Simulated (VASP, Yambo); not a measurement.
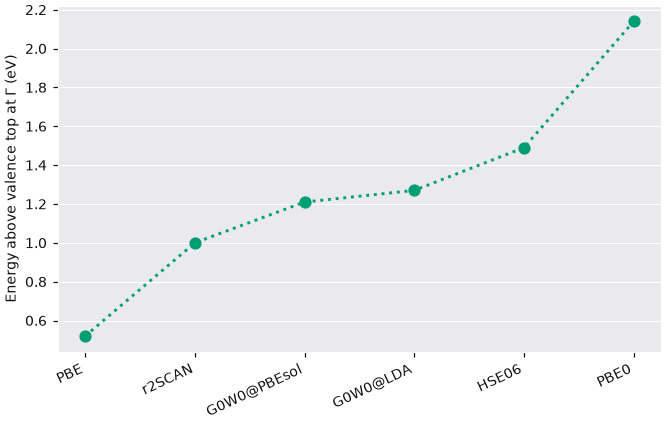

Lowest conduction level at Γ, counted from the valence-band top at Γ, by several methods on one cell of zincblende GaAs, space group F-43m, 2 atoms in the primitive cell; cubic a = 5.654 Å. All runs are without spin-orbit coupling and carry no moments.

### How do the methods rank at Γ?

From low to high: PBE 0.52, r2SCAN 1.00, G0W0@PBEsol 1.21, G0W0@LDA 1.27, HSE06 1.49, PBE0 2.14 eV. Too close to rank are G0W0@PBEsol against G0W0@LDA (different programs, potentials, cutoffs and GW settings).

```csv
method,program,Γ (eV)
PBE,VASP,0.52
r2SCAN,VASP,1.00
G0W0@PBEsol,Yambo,1.21
G0W0@LDA,VASP,1.27
HSE06,VASP,1.49
PBE0,VASP,2.14
```

Settings. PBE: VASP PAW PBE potentials, release 64 (As, Ga_d), 8×8×8 k mesh, 520 eV cutoff, Gaussian smearing of 0.027 eV (VASP 6.6.1). r2SCAN: VASP PAW PBE potentials, release 64 (As, Ga_d), 8×8×8 k mesh, 520 eV cutoff, Fermi-Dirac smearing of 0.05 eV (VASP 6.6.1). G0W0@PBEsol: PBEsol, PseudoDojo 0.4 SR PBEsol stringent, 4×4×4 k mesh, 1551 eV cutoff, fixed occupations (Yambo), G0W0 with frequency dependence of W plasmon pole, bands in the response 52, bands in the self-energy 52, cutoff of the response matrix 8 Ry and cutoff of exchange and Vxc 114 Ry. G0W0@LDA: LDA, VASP PAW LDA potentials, release 64 (As_GW, Ga_d_GW), 4×4×4 k mesh, 500 eV cutoff, Gaussian smearing of 0.01 eV (VASP), G0W0 with GW iterations 1, cutoff of the response function 200 eV, frequency points 50 and empty bands 290. HSE06: VASP PAW PBE potentials, release 64 (As, Ga_d), 4×4×4 k mesh, 520 eV cutoff, Fermi-Dirac smearing of 0.05 eV (VASP 6.6.1). PBE0: VASP PAW PBE potentials, release 64 (As, Ga_d), 4×4×4 k mesh, 520 eV cutoff, Fermi-Dirac smearing of 0.05 eV (VASP 6.6.1).

These are six of the 47 methods that were run on this cell. Runs that lie over 0.07 eV from the median of the programs for their method weren't drawn. The runs come from different programs and meshes, which adds differences of its own. Spin-orbit coupling is left out, which matters for As. r2SCAN, HSE06 and PBE0: the PAW data sets were made with another functional. LDA, GGA and most meta-GGA functionals understate gaps. G0W0@PBEsol and G0W0@LDA: the k mesh is coarse, so the values aren't converged. HSE06 and PBE0: the k mesh is coarse, so the values aren't converged, least of all with exact exchange. G0W0@PBEsol: the screening block or the number of bands is too small for a converged GW gap. G0W0@LDA: screening cutoff and mesh are small and nothing is extrapolated, so the quasiparticle values aren't converged. The GW runs differ in bands or cutoffs. The GW values are at finite bands, cutoffs and mesh, short of the basis limit.

Wall times: Yambo, 1.9 min on one thread. Between them, the runs used 1 to 4 threads or MPI ranks of various AMD EPYC, Arm Neoverse and Intel Xeon processors. Each time covers all that its run computed. The hosts were shared with other jobs, which can slow a run. The ground-state runs before Yambo's aren't counted.

Refining the calculation:

The output of one of the VASP runs behind these results (GaAs, GW on LDA, 4×4×4 mesh) holds a warning:

```
Automatic setting of frequency mesh for GW failed. Frequency mesh
properly not suitable for determining QP energies. Consider
increasing number of kpoints.
```

The frequency grid, with NOMEGA = 50 and OMEGAMAX left to VASP, is too coarse for a Kohn–Sham gap of 0.31 eV. The warning speaks of k-points, but it appears when OMEGAMAX/NOMEGA is more than about half the Kohn–Sham gap, and a denser frequency grid ends it on the same k mesh.

The run was repeated with these lines in the INCAR, all else as before:

```
NOMEGA = 224
OMEGAMAX = 30
```

The warning no longer appears. A third run, with NOMEGA = 336, tests whether that is enough.

|  | first run | second run | third run |
| --- | --- | --- | --- |
| quasiparticle gap (eV) | 1.27 | 1.25 | 1.24 |

Here the coarse grid did little harm: the three gaps lie within 0.03 eV. That could only be known by checking. The k mesh, the bands and the response cutoff are unchanged, so this says nothing about their convergence.

All runs used VASP 6.6.1, the later ones in a build with local bug fixes that don't change this comparison.

The programs were launched with these commands:

- VASP (one of its runs): `mpirun -np 1 vasp_std > vasp.out`
- Yambo: `OMP_NUM_THREADS=1 pw.x -in scf.in > scf.out`, then `OMP_NUM_THREADS=1 pw.x -in nscf.in > nscf.out`, then `OMP_NUM_THREADS=1 yambo`, then `OMP_NUM_THREADS=1 yambo -F g0w00.in -J g0w00 -C g0w00_out`
